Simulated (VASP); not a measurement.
**Al3GaSb4: band-structure run (part 2 of 2)**

The same run, continued: Al3GaSb4 (8 atoms in the cell); Kohn-Sham DFT of a periodic cell, PBEsol, VASP PAW PBE potentials, recommended, no spin polarisation (VASP 6.6.1); cutoff 200 eV, 8×8×5 k-mesh, Gaussian smearing of 0.02 eV. 

Geometry of the input (Å; fractional positions):
```
-0.0000  -3.0141  -3.0141
3.0128  6.0273  -3.0133
6.0268  -3.0139  3.0139
Ga 0.7499  0.4998  0.2501
Al 0.4999  0.9997  0.4993
Al 0.2501  0.5001  0.7499
Al 0.0002  0.0004  0.0007
Sb 0.8123  0.6245  0.9394
Sb 0.5637  0.1274  0.1878
Sb 0.3119  0.6238  0.4353
Sb 0.0622  0.1243  0.6875
```

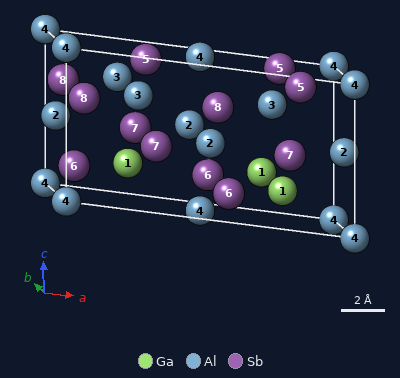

Fig. 1: The input geometry (spheres-only view of the cell 2 times as large as that of the calculation, set on its symmetry axes, seen slightly off an axis; atoms are numbered from 1 in the order of the input).

Parts of OUTCAR, continued
```
   k-points           NKPTS =     93   k-points in BZ     NKDIM =     93   number of bands    NBANDS=     26
   number of dos      NEDOS =    301   number of ions     NIONS =      8
   total plane-waves  NPLWV =  25920
   dimension x,y,z NGX =    20 NGY =   36 NGZ =   36
   dimension x,y,z NGXF=    40 NGYF=   72 NGZF=   72
   ions per type =               1   3   4
   NGX,Y,Z   is equivalent  to a cutoff of   7.80,  8.11,  8.11 a.u.
   NGXF,Y,Z  is equivalent  to a cutoff of  15.60, 16.22, 16.22 a.u.
 SYSTEM =  Al3GaSb4
   PREC   = accura    normal or accurate (medium, high low for compatibility)
   ISTART =      0    job   : 0-new  1-cont  2-samecut
   ICHARG =      2    charge: 1-file 2-atom 10-const
   ISPIN  =      1    spin polarized calculation?
   LNONCOLLINEAR =      F non collinear calculations
   LSORBIT =      F    spin-orbit coupling
   LASPH  =      T    aspherical Exc in radial PAW
   ENCUT  =  200.0 eV  14.70 Ry    3.83 a.u.   4.92  8.51  8.51*2*pi/ulx,y,z
   NELM   =     80;   NELMIN=  2; NELMDL= -5     # of ELM steps
   EDIFF  = 0.1E-05   stopping-criterion for ELM
   LREAL  =      F    real-space projection
   EDIFFG = 0.1E-04   stopping-criterion for IOM
   NSW    =      0    number of steps for IOM
   IBRION =     -1    ionic relax: 0-MD 1-quasi-New 2-CG
   NFREE  =      0    steps in history (QN), initial steepest desc. (CG)
   ISIF   =      2    stress and relaxation
   ISYM   =      2    0-nonsym 1-usesym 2-fastsym
   POTIM  = 0.5000    time-step for ionic-motion
   TEBEG  =    0.0;   TEEND  =   0.0 temperature during run
   PSTRESS=    0.0 pullay stress
   NELECT =      42.0000    total number of electrons
   NUPDOWN=      -1.0000    fix difference up-down
   EMIN   =  10.00;   EMAX   =-10.00  energy-range for DOS
   EFERMI =   0.00;   METHOD = LEGACY
   ISMEAR =     0;   SIGMA  =   0.02  broadening in eV -4-tet -1-fermi 0-gaus
   EFERMI_NEDOS =   21; number of points for ismear=-14 and -15
   IALGO  =     68    algorithm
   IMIX   =      4    mixing-type and parameters
     AMIX     =   0.40;   BMIX     =  1.00
     AMIX_MAG =   1.60;   BMIX_MAG =  1.00
  volume/ion in A,a.u.               =      27.37       184.70
  Fermi-wavevector in a.u.,A,eV,Ry     =   0.944140  1.784166 12.128235  0.891400
  Thomas-Fermi vector in A             =   2.071916
   LORBIT       =      0    0 simple, 1 ext, 2 COOP (PROOUT), +10 PAW based schemes
   GGA     = PS    functional components
   LHFCALC =     F    Hartree Fock is set to
   AEXX    =    0.0000 exact exchange contribution
   IVDW    =     0    specifies the selected vdW correction
   LEPSILON=     F    determine dielectric tensor
   LRPA    =     F    only Hartree local field effects (RPA)
 non-spin polarized calculation
 RMM-DIIS sequential band-by-band and
 Gauss-broadening in eV      SIGMA  =   0.02
  energy-cutoff  :      200.00
  volume of cell :      218.96
 maximum number of plane-waves:      1424
   NGX =  9   NGY = 17   NGZ = 17

 number of electron      42.0000070 magnetization

 Free energy of the ion-electron system (eV)
  ---------------------------------------------------
  ext. energy  EPLUGINS =         0.00000000
  ---------------------------------------------------
  free energy    TOTEN  =       -34.11259646 eV

  energy without entropy =      -34.11259646  energy(sigma->0) =      -34.11259646

 E-fermi :   5.3223     XC(G=0):  -9.1223

 val. band max:        5.2346171352   @ k =   0.0000   0.0000   0.0000
 cond. band min:       6.0336394515   @ k =   0.0000   0.5000  -0.0000
 fundamental gap:      0.7990223163
 Fermi energy:         5.3223346252

 k-point     1 :       0.0000    0.0000    0.0000
  band No.  band energies     occupation
      1     -10.1616      2.00000
      2     -10.1427      2.00000
      3     -10.1215      2.00000
      4     -10.0804      2.00000
      5     -10.0784      2.00000
      6      -6.0555      2.00000
      7      -4.4782      2.00000
      8      -4.2010      2.00000
      9      -4.1401      2.00000
     10      -0.8761      2.00000
     11      -0.3497      2.00000
     12      -0.0852      2.00000
     13       2.1796      2.00000
     14       2.2679      2.00000
     15       3.3220      2.00000
     16       3.3838      2.00000
     17       4.1977      2.00000
     18       4.1983      2.00000
     19       5.2310      2.00000
     20       5.2339      2.00000
     21       5.2346      2.00000
     22       6.2042      0.00000
     23       6.8838      0.00000
     24       6.9955      0.00000
     25       7.1354      0.00000
     26       8.2613      0.00000

 k-point     2 :       0.1250    0.0000    0.0000
  band No.  band energies     occupation
      1     -10.1571      2.00000
      2     -10.1470      2.00000
      3     -10.1294      2.00000
      4     -10.0874      2.00000
      5     -10.0825      2.00000
      6      -5.9396      2.00000
      7      -4.4167      2.00000
      8      -4.1725      2.00000
      9      -4.0464      2.00000
     10      -0.8309      2.00000
     11      -0.3054      2.00000
     12      -0.0810      2.00000
     13       2.0156      2.00000
     14       2.1467      2.00000
     15       2.9213      2.00000
     16       3.2832      2.00000
     17       3.3769      2.00000
     18       4.0075      2.00000
     19       4.0716      2.00000
     20       4.8509      2.00000
     21       5.1040      2.00000
     22       7.0094      0.00000
     23       7.5601      0.00000
     24       7.7612      0.00000
     25       8.0405      0.00000
     26       8.2080      0.00000

 k-point     3 :       0.2500    0.0000    0.0000
  band No.  band energies     occupation
      1     -10.1626      2.00000
      2     -10.1541      2.00000
      3     -10.1405      2.00000
      4     -10.0980      2.00000
      5     -10.0898      2.00000
      6      -5.6023      2.00000
      7      -4.2459      2.00000
      8      -4.0460      2.00000
      9      -3.9102      2.00000
     10      -0.8439      2.00000
     11      -0.1691      2.00000
     12      -0.1332      2.00000
     13       1.6455      2.00000
     14       1.7824      2.00000
     15       2.2805      2.00000
     16       2.5010      2.00000
     17       2.7628      2.00000
     18       3.4488      2.00000
     19       3.4825      2.00000
     20       4.0245      2.00000
     21       4.7449      2.00000
     22       7.3335      0.00000
     23       7.7433      0.00000
     24       8.0606      0.00000
     25       8.3395      0.00000
     26       8.6624      0.00000

 k-point     4 :       0.3750    0.0000    0.0000
  band No.  band energies     occupation
      1     -10.1572      2.00000
      2     -10.1523      2.00000
      3     -10.1358      2.00000
      4     -10.0936      2.00000
      5     -10.0849      2.00000
      6      -5.0835      2.00000
      7      -4.0555      2.00000
      8      -3.9726      2.00000
      9      -3.8802      2.00000
     10      -0.9580      2.00000
     11      -0.2295      2.00000
     12      -0.1214      2.00000
     13       1.1306      2.00000
     14       1.5176      2.00000
     15       1.8598      2.00000
     16       1.9061      2.00000
     17       2.8457      2.00000
     18       3.0771      2.00000
     19       3.1488      2.00000
     20       3.3247      2.00000
     21       4.2226      2.00000
     22       6.9749      0.00000
     23       7.8302      0.00000
     24       8.2764      0.00000
     25       8.5898      0.00000
     26       8.6809      0.00000

 k-point     5 :       0.5000    0.0000    0.0000
  band No.  band energies     occupation
      1     -10.1602      2.00000
      2     -10.1475      2.00000
      3     -10.1445      2.00000
      4     -10.0994      2.00000
      5     -10.0887      2.00000
      6      -4.5488      2.00000
      7      -4.4065      2.00000
      8      -3.8686      2.00000
      9      -3.8354      2.00000
     10      -0.9907      2.00000
     11      -0.2493      2.00000
     12       0.0785      2.00000
     13       0.2468      2.00000
     14       1.7703      2.00000
     15       1.8122      2.00000
     16       2.3649      2.00000
     17       2.4432      2.00000
     18       2.7522      2.00000
     19       2.7743      2.00000
     20       3.6148      2.00000
     21       3.6324      2.00000
     22       7.5854      0.00000
     23       7.6967      0.00000
     24       8.0490      0.00000
     25       8.1195      0.00000
     26       8.7584      0.00000

 [... the levels of 18 k-points are left out ...]

 k-point    24 :       0.2500   -0.0000    0.2000
  band No.  band energies     occupation
      1     -10.1589      2.00000
      2     -10.1520      2.00000
      3     -10.1373      2.00000
      4     -10.0967      2.00000
      5     -10.0918      2.00000
      6      -5.5032      2.00000
      7      -4.4681      2.00000
      8      -4.1938      2.00000
      9      -3.7053      2.00000
     10      -0.8422      2.00000
     11      -0.1687      2.00000
     12       0.2415      2.00000
     13       1.8051      2.00000
     14       1.8291      2.00000
     15       1.9622      2.00000
     16       2.2014      2.00000
     17       2.2861      2.00000
     18       3.3922      2.00000
     19       4.0062      2.00000
     20       4.5518      2.00000
     21       4.6983      2.00000
     22       6.8386      0.00000
     23       7.1525      0.00000
     24       7.6220      0.00000
     25       8.8800      0.00000
     26       9.0815      0.00000

 [... further k-points ...]

------------------------ aborting loop because EDIFF is reached ----------------------------------------

  FORCE on cell =-STRESS in cart. coord.  units (eV):
  Direction    XX          YY          ZZ          XY          YZ          ZX
  --------------------------------------------------------------------------------------
  -------------------------------------------------------------------------------------
  Total       -2.6651603     -2.6667101     -2.6667101     -0.0007997     -0.0207884      0.0007997
  in kB      -19.5015517    -19.5128921    -19.5128921     -0.0058513     -0.1521128      0.0058515
  external PRESSURE =     -19.5091120 kB  Pullay stress =       0.0000000 kB

 VOLUME and BASIS-vectors are now :
 -----------------------------------------------------------------------------
  energy-cutoff  :      200.00
  volume of cell :      218.96
      direct lattice vectors                 reciprocal lattice vectors
    -0.000000000 -3.014064489 -3.014064489     0.041487972 -0.124408546 -0.207369359
     3.012765411  6.027316677 -3.013252197     0.082975944  0.082960813 -0.082960813
     6.026778147 -3.013938648  3.013938648     0.124446749 -0.041471822  0.041471822

 POSITION                                       TOTAL-FORCE (eV/Angst)
 -----------------------------------------------------------------------------------
      3.01319     -0.00143     -3.01263         0.008613      0.001487     -0.001487
      6.02100      3.01427     -3.01427        -0.008360      0.002489     -0.002489
      6.02647      0.00033     -0.00033        -0.001926     -0.002819      0.002819
      0.00539     -0.00033      0.00033         0.011976     -0.000741      0.000741
      7.54319     -1.51547     -1.49860         0.001482      0.000673     -0.000673
      1.51558     -1.49742     -1.51665         0.003260      0.005699     -0.005699
      4.50265      1.50768     -1.50768        -0.008436     -0.001982      0.001982
      4.51764     -1.51001      1.51001        -0.006609     -0.004806      0.004806
 -----------------------------------------------------------------------------------
    total drift:                               -0.000788     -0.000539      0.000233

  FREE ENERGIE OF THE ION-ELECTRON SYSTEM (eV)
  ---------------------------------------------------
  free  energy   TOTEN  =       -34.1125964595 eV

  energy  without entropy=      -34.1125964595  energy(sigma->0) =      -34.11259646
```

CONTCAR
```
Al3GaSb4
   1.00000000000000
    -0.0000000001000000   -3.0140644891999999   -3.0140644890999999
     3.0127654113000002    6.0273166768999999   -3.0132521972999999
     6.0267781466999999   -3.0139386480999999    3.0139386480999999
  Ga              Al              Sb
     1     3     4
Direct
     0.7499168839766313    0.4998337679532483    0.2501024321265035
     0.4998653104375563    0.9997306208751269    0.4992786830141114
     0.2500534856143020    0.5001069712285897    0.7499463649871103
     0.0001965372387360    0.0003930744774863    0.0006983879575984
     0.8122515948093323    0.6245031896186291    0.9394249509809072
     0.5636759950108114    0.1273519900217011    0.1878109540664994
     0.3118842820989300    0.6237685641978103    0.4352874252581600
     0.0621559108137077    0.1243118216274013    0.6874508016091099

  0.00000000E+00  0.00000000E+00  0.00000000E+00
  0.00000000E+00  0.00000000E+00  0.00000000E+00
  0.00000000E+00  0.00000000E+00  0.00000000E+00
  0.00000000E+00  0.00000000E+00  0.00000000E+00
  0.00000000E+00  0.00000000E+00  0.00000000E+00
  0.00000000E+00  0.00000000E+00  0.00000000E+00
  0.00000000E+00  0.00000000E+00  0.00000000E+00
  0.00000000E+00  0.00000000E+00  0.00000000E+00
```

Results in brief

```csv
quantity,value
outcome,converged
space group (tolerance 0.01 Å),Cm (8)
electrons treated,42
free energy,−34.1126 eV
Fermi energy of the self-consistent step,5.322 eV
gap on the k-point mesh,0.80 eV
gap on the band path,0.80 eV
pressure,−1.95 GPa
largest force (length of the vector),0.012 eV/Å
hardware,"2 threads of Intel Xeon (Sapphire Rapids), 256 GiB of memory available, shared host"
wall time,2.2 min (CPU time 4.4 min)
peak memory,0.31 GiB
```

A closer look at the VASP input:

A setting needs another look in the VASP run above. ENCUT = 200 eV lies below the default cutoff (ENMAX) of the Ga_d potential. An incomplete basis shows most in the stress, where it acts as a false pressure (Pulay stress), and so also in a relaxed cell. The usual choice for stresses is about 1.3 times the largest ENMAX.

So the calculation was run again with this line in the INCAR, and nothing else changed:

```
ENCUT = 380
```

|  | first run | second run |
| --- | --- | --- |
| pressure (GPa) | -1.95 | 3.85 |
| gap on the k mesh (eV) | 0.80 | 0.81 |
| largest force on an atom (eV/Å) | 0.012 | 0.025 |

With the change the pressure rises by 5.80 GPa. As far as this setting goes, the second run's values are the better ones. The other settings and the input cell are as before, and weren't tested.

Both runs used VASP 6.6.1, the later one in a build with local bug fixes that don't change this comparison. The second took 7.6 min on one core of an Intel Xeon 6975P-C, on a shared host.

Launch command:

```sh
cat potpaw_PBE.64/Ga_d/POTCAR potpaw_PBE.64/Al/POTCAR potpaw_PBE.64/Sb/POTCAR > POTCAR
mpirun -np 2 vasp_std > vasp.out
```
